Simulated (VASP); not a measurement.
Geometry relaxation of NaTaO₂ (part 2 of 5)

NaTaO₂ (P1, 8 atoms in the cell); Kohn-Sham DFT of a periodic cell, PBE, VASP PAW PBE potentials, recommended, no spin polarisation (VASP 6.6.1); cutoff 520 eV, 7×7×2 k-mesh, Gaussian smearing of 0.05 eV. The structure was built on a prototype by a generator; it need not be a known phase.

Geometry of the input (Å; fractional positions):
```
2.9472  -0.0178  -0.0026
-1.4891  2.6005  0.0123
-0.0107  0.0520  12.1851
Na 0.0391  0.9439  0.4996
Na 0.9922  0.0435  0.0064
Ta 0.0023  0.0404  0.2545
Ta 0.9278  0.9511  0.7621
O  0.3598  0.6895  0.3587
O  0.3517  0.6513  0.1370
O  0.6615  0.3221  0.6351
O  0.6177  0.3393  0.8617
```

### OSZICAR, continued
```
       N       E                     dE             d eps       ncg     rms          rms(c)
DAV:   1    -0.633508244093E+02   -0.25296E-02   -0.55974E-01  3812   0.468E+00    0.419E-01
RMM:   2    -0.633503006944E+02    0.52371E-03   -0.15033E-02  4068   0.880E-01    0.206E-01
RMM:   3    -0.633500919392E+02    0.20876E-03   -0.59597E-03  3861   0.588E-01    0.468E-02
RMM:   4    -0.633501376391E+02   -0.45700E-04   -0.11080E-03  4797   0.273E-01    0.282E-02
RMM:   5    -0.633501459561E+02   -0.83170E-05   -0.23851E-04  4389   0.906E-02    0.183E-02
RMM:   6    -0.633501449962E+02    0.95995E-06   -0.68563E-05  3847   0.491E-02
  23 F= -.63350145E+02 E0= -.63350145E+02  d E =-.185132E-02
       N       E                     dE             d eps       ncg     rms          rms(c)
DAV:   1    -0.633506970215E+02   -0.55107E-03   -0.12530E-01  4256   0.220E+00    0.196E-01
RMM:   2    -0.633505896793E+02    0.10734E-03   -0.33228E-03  4043   0.414E-01    0.969E-02
RMM:   3    -0.633505368477E+02    0.52832E-04   -0.12758E-03  3829   0.277E-01    0.219E-02
RMM:   4    -0.633505517404E+02   -0.14893E-04   -0.29048E-04  4640   0.132E-01    0.139E-02
RMM:   5    -0.633505530294E+02   -0.12891E-05   -0.53814E-05  3262   0.463E-02
  24 F= -.63350553E+02 E0= -.63350553E+02  d E =-.225936E-02
       N       E                     dE             d eps       ncg     rms          rms(c)
DAV:   1    -0.633511102329E+02   -0.55849E-03   -0.50073E-01  3688   0.441E+00    0.393E-01
RMM:   2    -0.633506492950E+02    0.46094E-03   -0.13416E-02  4087   0.834E-01    0.194E-01
RMM:   3    -0.633504658076E+02    0.18349E-03   -0.53373E-03  3890   0.559E-01    0.444E-02
RMM:   4    -0.633505080284E+02   -0.42221E-04   -0.10072E-03  4823   0.260E-01    0.272E-02
RMM:   5    -0.633505155853E+02   -0.75569E-05   -0.21820E-04  4352   0.840E-02    0.176E-02
RMM:   6    -0.633505148866E+02    0.69876E-06   -0.65087E-05  3771   0.473E-02
  25 F= -.63350515E+02 E0= -.63350515E+02  d E =-.222121E-02
       N       E                     dE             d eps       ncg     rms          rms(c)
DAV:   1    -0.633509297668E+02   -0.41418E-03   -0.18315E-01  3844   0.265E+00    0.242E-01
RMM:   2    -0.633507157646E+02    0.21400E-03   -0.49344E-03  4073   0.511E-01    0.118E-01
RMM:   3    -0.633506534908E+02    0.62274E-04   -0.20439E-03  3867   0.341E-01    0.273E-02
RMM:   4    -0.633506681068E+02   -0.14616E-04   -0.36704E-04  4594   0.159E-01    0.162E-02
RMM:   5    -0.633506730331E+02   -0.49262E-05   -0.80077E-05  3728   0.564E-02
  26 F= -.63350673E+02 E0= -.63350673E+02  d E =-.237936E-02
       N       E                     dE             d eps       ncg     rms          rms(c)
DAV:   1    -0.633512510250E+02   -0.58292E-03   -0.60645E-01  3628   0.444E+00    0.110E-01
RMM:   2    -0.633521192410E+02   -0.86822E-03   -0.11224E-02  4037   0.811E-01    0.541E-02
RMM:   3    -0.633522740740E+02   -0.15483E-03   -0.23060E-03  4740   0.390E-01    0.259E-02
RMM:   4    -0.633523284546E+02   -0.54381E-04   -0.66623E-04  4997   0.175E-01    0.203E-02
RMM:   5    -0.633523312964E+02   -0.28418E-05   -0.75949E-05  3055   0.519E-02
  27 F= -.63352331E+02 E0= -.63352331E+02  d E =-.165826E-02
       N       E                     dE             d eps       ncg     rms          rms(c)
DAV:   1    -0.633484061575E+02    0.39223E-02   -0.33237E+00  3600   0.104E+01    0.250E-01
RMM:   2    -0.633534281220E+02   -0.50220E-02   -0.63499E-02  4035   0.191E+00    0.129E-01
RMM:   3    -0.633543261626E+02   -0.89804E-03   -0.13031E-02  4747   0.937E-01    0.638E-02
RMM:   4    -0.633546555381E+02   -0.32938E-03   -0.40036E-03  5184   0.422E-01    0.499E-02
RMM:   5    -0.633546735742E+02   -0.18036E-04   -0.42907E-04  4542   0.121E-01    0.275E-02
RMM:   6    -0.633546722002E+02    0.13740E-05   -0.54770E-05  2954   0.466E-02
  28 F= -.63354672E+02 E0= -.63354672E+02  d E =-.399917E-02
       N       E                     dE             d eps       ncg     rms          rms(c)
DAV:   1    -0.633535806170E+02    0.10930E-02   -0.79039E-01  3632   0.507E+00    0.121E-01
RMM:   2    -0.633547374988E+02   -0.11569E-02   -0.14656E-02  4030   0.926E-01    0.612E-02
RMM:   3    -0.633549433468E+02   -0.20585E-03   -0.29577E-03  4759   0.444E-01    0.311E-02
RMM:   4    -0.633550170771E+02   -0.73730E-04   -0.90011E-04  5112   0.201E-01    0.243E-02
RMM:   5    -0.633550205018E+02   -0.34248E-05   -0.95441E-05  3136   0.574E-02
  29 F= -.63355021E+02 E0= -.63355021E+02  d E =-.434747E-02
       N       E                     dE             d eps       ncg     rms          rms(c)
DAV:   1    -0.633546827260E+02    0.33435E-03   -0.93720E-01  3612   0.574E+00    0.187E-01
RMM:   2    -0.633562701195E+02   -0.15874E-02   -0.19502E-02  3992   0.106E+00    0.894E-02
RMM:   3    -0.633565393442E+02   -0.26922E-03   -0.37367E-03  4735   0.484E-01    0.361E-02
RMM:   4    -0.633566195929E+02   -0.80249E-04   -0.10301E-03  5123   0.222E-01    0.225E-02
RMM:   5    -0.633566257830E+02   -0.61901E-05   -0.11127E-04  3354   0.588E-02    0.146E-02
RMM:   6    -0.633566265370E+02   -0.75407E-06   -0.18418E-05  2238   0.263E-02
  30 F= -.63356627E+02 E0= -.63356627E+02  d E =-.160604E-02
       N       E                     dE             d eps       ncg     rms          rms(c)
DAV:   1    -0.633565978901E+02    0.27893E-04   -0.13916E-01  3884   0.221E+00    0.718E-02
RMM:   2    -0.633568367647E+02   -0.23887E-03   -0.29209E-03  4002   0.411E-01    0.347E-02
RMM:   3    -0.633568767921E+02   -0.40027E-04   -0.55857E-04  4731   0.188E-01    0.141E-02
RMM:   4    -0.633568896459E+02   -0.12854E-04   -0.16051E-04  4158   0.869E-02    0.889E-03
RMM:   5    -0.633568906419E+02   -0.99603E-06   -0.17636E-05  2335   0.272E-02
  31 F= -.63356891E+02 E0= -.63356891E+02  d E =-.187014E-02
       N       E                     dE             d eps       ncg     rms          rms(c)
DAV:   1    -0.633556756087E+02    0.12140E-02   -0.55577E-01  3616   0.442E+00    0.145E-01
RMM:   2    -0.633566244304E+02   -0.94882E-03   -0.11624E-02  3995   0.819E-01    0.693E-02
RMM:   3    -0.633567837678E+02   -0.15934E-03   -0.22236E-03  4729   0.374E-01    0.280E-02
RMM:   4    -0.633568335553E+02   -0.49788E-04   -0.63246E-04  5047   0.174E-01    0.176E-02
RMM:   5    -0.633568372465E+02   -0.36912E-05   -0.66837E-05  2982   0.457E-02
  32 F= -.63356837E+02 E0= -.63356837E+02  d E =-.181674E-02
       N       E                     dE             d eps       ncg     rms          rms(c)
DAV:   1    -0.633564524250E+02    0.38113E-03   -0.23785E-01  3636   0.290E+00    0.941E-02
RMM:   2    -0.633568718094E+02   -0.41938E-03   -0.50880E-03  3990   0.541E-01    0.461E-02
RMM:   3    -0.633569356001E+02   -0.63791E-04   -0.93714E-04  4672   0.250E-01    0.188E-02
RMM:   4    -0.633569585613E+02   -0.22961E-04   -0.29727E-04  4613   0.118E-01    0.117E-02
RMM:   5    -0.633569596343E+02   -0.10730E-05   -0.28256E-05  2441   0.340E-02
  33 F= -.63356960E+02 E0= -.63356960E+02  d E =-.193913E-02
       N       E                     dE             d eps       ncg     rms          rms(c)
DAV:   1    -0.633568993703E+02    0.59191E-04   -0.26981E-02  3952   0.979E-01    0.318E-02
RMM:   2    -0.633569469401E+02   -0.47570E-04   -0.57542E-04  3991   0.182E-01    0.156E-02
RMM:   3    -0.633569541312E+02   -0.71911E-05   -0.10360E-04  4163   0.819E-02    0.633E-03
RMM:   4    -0.633569564310E+02   -0.22998E-05   -0.30186E-05  2552   0.412E-02
  34 F= -.63356956E+02 E0= -.63356956E+02  d E =-.193593E-02
       N       E                     dE             d eps       ncg     rms          rms(c)
DAV:   1    -0.633569415499E+02    0.12581E-04   -0.10120E-02  3820   0.601E-01    0.198E-02
RMM:   2    -0.633569591523E+02   -0.17602E-04   -0.21454E-04  3999   0.112E-01    0.934E-03
RMM:   3    -0.633569619829E+02   -0.28306E-05   -0.40633E-05  2713   0.510E-02
  35 F= -.63356962E+02 E0= -.63356962E+02  d E =-.194148E-02
       N       E                     dE             d eps       ncg     rms          rms(c)
DAV:   1    -0.633569564072E+02    0.27451E-05   -0.24882E-03  4232   0.297E-01    0.991E-03
RMM:   2    -0.633569605845E+02   -0.41773E-05   -0.51924E-05  3178   0.538E-02
  36 F= -.63356961E+02 E0= -.63356961E+02  d E =-.194008E-02
       N       E                     dE             d eps       ncg     rms          rms(c)
DAV:   1    -0.633570725060E+02   -0.11610E-03   -0.34967E-01  3616   0.365E+00    0.122E-01
RMM:   2    -0.633576157319E+02   -0.54323E-03   -0.78979E-03  4012   0.687E-01    0.632E-02
RMM:   3    -0.633576835930E+02   -0.67861E-04   -0.15050E-03  4597   0.309E-01    0.261E-02
RMM:   4    -0.633577137987E+02   -0.30206E-04   -0.41411E-04  5279   0.143E-01    0.153E-02
RMM:   5    -0.633577151887E+02   -0.13899E-05   -0.32702E-05  2638   0.321E-02
  37 F= -.63357715E+02 E0= -.63357715E+02  d E =-.754604E-03
       N       E                     dE             d eps       ncg     rms          rms(c)
DAV:   1    -0.633577612520E+02   -0.47453E-04   -0.16949E-01  3616   0.254E+00    0.844E-02
RMM:   2    -0.633580207371E+02   -0.25949E-03   -0.38135E-03  4010   0.477E-01    0.436E-02
RMM:   3    -0.633580546298E+02   -0.33893E-04   -0.74174E-04  4597   0.216E-01    0.181E-02
RMM:   4    -0.633580698052E+02   -0.15175E-04   -0.20365E-04  4769   0.100E-01    0.109E-02
RMM:   5    -0.633580706302E+02   -0.82503E-06   -0.17725E-05  2268   0.270E-02
  38 F= -.63358071E+02 E0= -.63358071E+02  d E =-.111005E-02
       N       E                     dE             d eps       ncg     rms          rms(c)
DAV:   1    -0.633571408625E+02    0.92894E-03   -0.67785E-01  3608   0.508E+00    0.169E-01
RMM:   2    -0.633581893065E+02   -0.10484E-02   -0.15288E-02  3993   0.955E-01    0.873E-02
RMM:   3    -0.633583228842E+02   -0.13358E-03   -0.29289E-03  4588   0.429E-01    0.362E-02
RMM:   4    -0.633583820678E+02   -0.59184E-04   -0.80702E-04  5390   0.199E-01    0.215E-02
RMM:   5    -0.633583850595E+02   -0.29917E-05   -0.67169E-05  3069   0.441E-02
  39 F= -.63358385E+02 E0= -.63358385E+02  d E =-.142448E-02
       N       E                     dE             d eps       ncg     rms          rms(c)
DAV:   1    -0.633581906873E+02    0.19138E-03   -0.37821E-01  3608   0.398E+00    0.131E-01
RMM:   2    -0.633589036595E+02   -0.71297E-03   -0.10387E-02  4044   0.775E-01    0.648E-02
RMM:   3    -0.633589897933E+02   -0.86134E-04   -0.19669E-03  4686   0.360E-01    0.332E-02
RMM:   4    -0.633590226193E+02   -0.32826E-04   -0.50926E-04  5083   0.162E-01    0.207E-02
RMM:   5    -0.633590256389E+02   -0.30196E-05   -0.67413E-05  2992   0.472E-02
  40 F= -.63359026E+02 E0= -.63359026E+02  d E =-.640579E-03
       N       E                     dE             d eps       ncg     rms          rms(c)
DAV:   1    -0.633590347720E+02   -0.12153E-04   -0.72410E-03  4632   0.550E-01    0.180E-02
RMM:   2    -0.633590478276E+02   -0.13056E-04   -0.19452E-04  3988   0.105E-01    0.903E-03
RMM:   3    -0.633590497369E+02   -0.19093E-05   -0.38228E-05  2881   0.488E-02
  41 F= -.63359050E+02 E0= -.63359050E+02  d E =-.664677E-03
       N       E                     dE             d eps       ncg     rms          rms(c)
DAV:   1    -0.633590764747E+02   -0.28647E-04   -0.15844E-01  3636   0.265E+00    0.133E-01
RMM:   2    -0.633593289570E+02   -0.25248E-03   -0.56859E-03  4088   0.545E-01    0.651E-02
RMM:   3    -0.633593442324E+02   -0.15275E-04   -0.11604E-03  4553   0.261E-01    0.241E-02
RMM:   4    -0.633593624742E+02   -0.18242E-04   -0.27761E-04  4763   0.122E-01    0.153E-02
RMM:   5    -0.633593644468E+02   -0.19726E-05   -0.41282E-05  2832   0.389E-02
  42 F= -.63359364E+02 E0= -.63359364E+02  d E =-.314710E-03
```

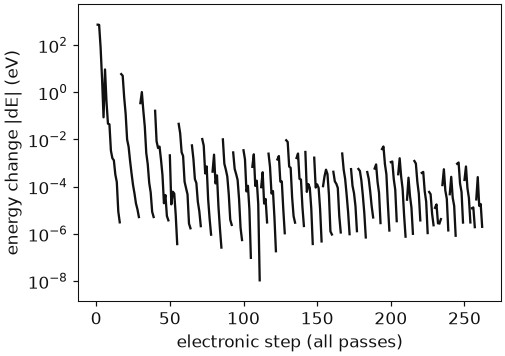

Figure 1. Convergence of the self-consistent field: energy change |dE| against the electronic step. Each stretch of the curve is the SCF of one geometry step of a relaxation. The 42 ionic steps take 2 to 16 electronic steps each. The density is held fixed in the first few steps, and dE rises again when its update begins.

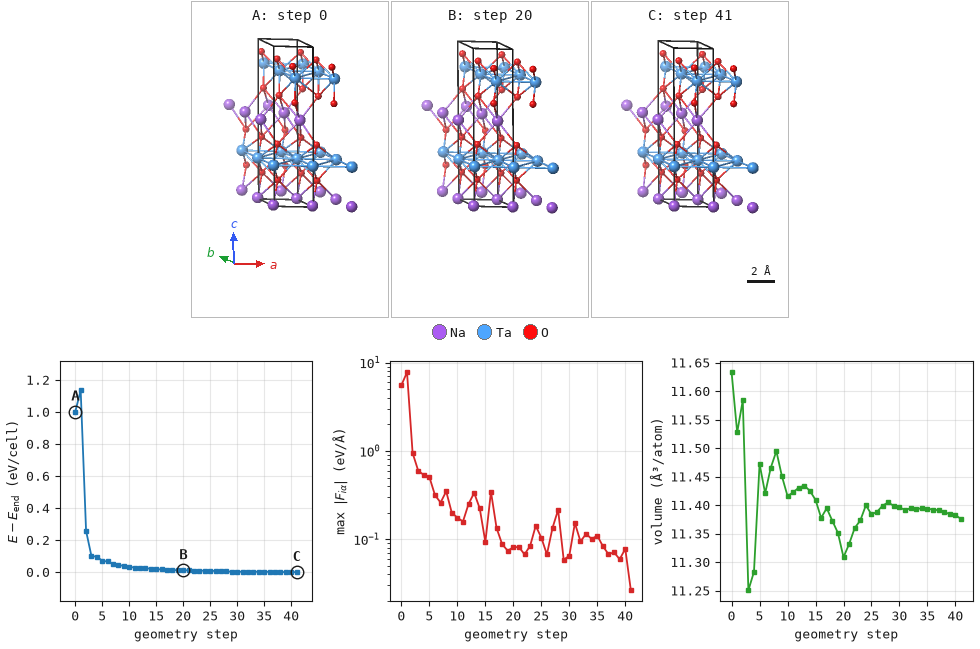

Figure 2. Frames of the relaxation (ball-and-stick view of the cell of the calculation, repeated 2 × 3 × 1, seen slightly off an axis) above the curves, on which the letters mark them (steps are counted from 0).

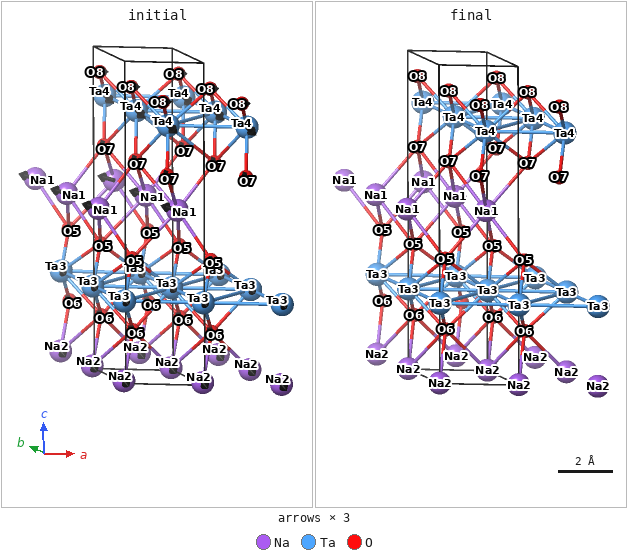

Figure 3. Before (left) and after (right) the relaxation, at one scale (ball-and-stick view of the cell of the calculation, repeated 2 × 3 × 1, seen slightly off an axis). The black arrows give the displacements (without the part carried along by the change of the cell), magnified 3 times. Over 41 geometry steps the energy falls by 1.003 eV per cell of the calculation. The largest force component goes from 5.6 to 0.026 eV/Å. The largest move relative to the cell is that of Na1, 0.27 Å. Largest moves by element: Na 0.27 Å, Ta 0.19 Å, O 0.12 Å. Cell: a 2.947 → 2.952 Å (+0.2 %), b 2.997 → 2.951 Å (−1.5 %), c 12.185 → 12.059 Å (−1.0 %), α 89.5° → 89.9°, γ 120.1° → 120.0°. Volume −2.2 %. Among the contacts that change: Ta4–O7 2.424 → 2.167 Å, Ta3–O6 2.389 → 2.166 Å, Na1–O5 2.580 → 2.395 Å, Ta4–O8 1.989 → 2.164 Å. Among the angles that change: O5–Na1–O7 168.9° → 179.2°, Na2–O6–Ta3 145.4° → 135.9°, O5–Na1–O7 95.5° → 104.6°. The space group stays P1 (No. 1). (Atoms are counted from 1 in the order of the input.)

### Parts of OUTCAR
```
PREC = Normal
   ENCUT = 520
   EDIFF = 1E-5
   ISMEAR = 0
   LREAL = Auto
   LASPH = True
   NELM = 80
   ISIF = 3
   GGA = PE
   IBRION = 2
   NSW = 110
   EDIFFG = -0.03
   ISYM = 0

 ion  position               nearest neighbor table
   1  0.039  0.944  0.500-   5 2.27   7 2.30   7 2.30   3 3.01
   2  0.992  0.044  0.006-   6 2.25   6 2.29   8 2.37   4 2.99   3 3.02
   3  0.002  0.040  0.254-   5 2.07   5 2.12   6 2.13   6 2.20   5 2.22   6 2.39   1 3.01   2 3.02

   4  0.928  0.951  0.762-   8 1.99   8 2.14   8 2.18   7 2.26   7 2.26   7 2.42   2 2.99
   5  0.360  0.689  0.359-   3 2.07   3 2.12   3 2.22   1 2.27
   6  0.352  0.651  0.137-   3 2.13   3 2.20   2 2.25   2 2.29   3 2.39
   7  0.661  0.322  0.635-   4 2.26   4 2.26   1 2.30   1 2.30   4 2.42
   8  0.618  0.339  0.862-   4 1.99   4 2.14   4 2.18   2 2.37

IMPORTANT INFORMATION: All symmetrisations will be switched off!
NOSYMM: (Re-)initialisation of all symmetry stuff for point group C_1.

----------------------------------------------------------------------------------------

                                     Primitive cell

  volume of cell :      93.0658

  direct lattice vectors                    reciprocal lattice vectors
     2.947248620 -0.017818950 -0.002618220     0.340477756  0.194960490 -0.000532434
    -1.489055470  2.600510630  0.012322550     0.002331572  0.385882711 -0.001643411
    -0.010697300  0.051958990 12.185103270     0.000070801 -0.000348344  0.082068969

  length of vectors
     2.947303649  2.996680426 12.185218745     0.392345484  0.385893254  0.082069738

  position of ions in fractional coordinates (direct lattice)
     0.039064490  0.943899210  0.499599030
     0.992167570  0.043540650  0.006369150
     0.002272180  0.040371600  0.254478040
     0.927774710  0.951122010  0.762099240
     0.359758180  0.689495140  0.358690910
     0.351726300  0.651295960  0.137000060
     0.661487280  0.322125820  0.635083720
     0.617683410  0.339257050  0.861735050

  ion indices of the primitive-cell ions
   primitive index   ion index
                 1           1
                 2           2
                 3           3
                 4           4
                 5           5
                 6           6
                 7           7
                 8           8

----------------------------------------------------------------------------------------

 KPOINTS: Automatic mesh

Automatic generation of k-mesh.
 Grid dimensions read from file:
 generate k-points for:    7    7    2

 Generating k-lattice:

  Cartesian coordinates                     Fractional coordinates (reciprocal lattice)
     0.048639679  0.027851499 -0.000076062     0.142857143 -0.000000000 -0.000000000
     0.000333082  0.055126102 -0.000234773     0.000000000  0.142857143 -0.000000000
     0.000035400 -0.000174172  0.041034484     0.000000000  0.000000000  0.500000000

  Length of vectors
     0.056049355  0.055127608  0.041034869

  Shift w.r.t. Gamma in fractional coordinates (k-lattice)
     0.000000000  0.000000000  0.000000000

 Subroutine IBZKPT returns following result:
 ===========================================

 Found     50 irreducible k-points:

 Following reciprocal coordinates:
            Coordinates               Weight
  0.000000  0.000000  0.000000      1.000000
  0.142857  0.000000  0.000000      2.000000
  0.285714 -0.000000 -0.000000      2.000000
  0.428571 -0.000000 -0.000000      2.000000
 -0.000000  0.142857  0.000000      2.000000
  0.142857  0.142857 -0.000000      2.000000
  0.285714  0.142857  0.000000      2.000000
  0.428571  0.142857  0.000000      2.000000
 -0.428571  0.142857  0.000000      2.000000
 -0.285714  0.142857  0.000000      2.000000
 -0.142857  0.142857  0.000000      2.000000
  0.000000  0.285714  0.000000      2.000000
  0.142857  0.285714  0.000000      2.000000
  0.285714  0.285714 -0.000000      2.000000
  0.428571  0.285714 -0.000000      2.000000
 -0.428571  0.285714  0.000000      2.000000
 -0.285714  0.285714 -0.000000      2.000000
 -0.142857  0.285714  0.000000      2.000000
  0.000000  0.428571  0.000000      2.000000
  0.142857  0.428571  0.000000      2.000000
  0.285714  0.428571 -0.000000      2.000000
  0.428571  0.428571  0.000000      2.000000
 -0.428571  0.428571  0.000000      2.000000
 -0.285714  0.428571  0.000000      2.000000
 [... further k-points ...]
```

(Continued in part 3 of 5.)

Run time: the PBE cell relaxation behind this (8 atoms in its input) took 15 min on 2 MPI ranks of Intel Xeon Platinum 8488C (Sapphire Rapids). Launch command: `mpirun -np 2 vasp_std > vasp.out`. The host was shared with other jobs, which can slow a run.

A second look at the settings:

The output of the VASP run above holds a warning:

```
You have a (more or less) 'small supercell' and for smaller cells
it is recommended to use the reciprocal-space projection scheme!
The real-space optimization is not efficient for small cells and it
is also less accurate ...
Therefore, set LREAL=.FALSE. in the INCAR file.
```

LREAL = Auto evaluates the projectors on a real-space grid. That approximation is meant to save time in large cells, and LREAL = .FALSE. avoids its error.

The run was repeated with this line in the INCAR, and nothing else changed:

```
LREAL = .FALSE.
```

The warning no longer appears.

|  | first run | second run |
| --- | --- | --- |
| energy per atom, σ → 0 (eV) | -7.9199 | -7.9198 |
| relaxed length of the first cell vector (Å) | 2.952 | 2.952 |
| relaxed length of the second cell vector (Å) | 2.951 | 2.950 |
| relaxed length of the third cell vector (Å) | 12.059 | 12.048 |

Here the values hardly move, which could only be known by checking.

Both runs used VASP 6.6.1, the later one in a build with local bug fixes. The second took 24 min on one core of an Intel Xeon Platinum 8375C, on a shared host.
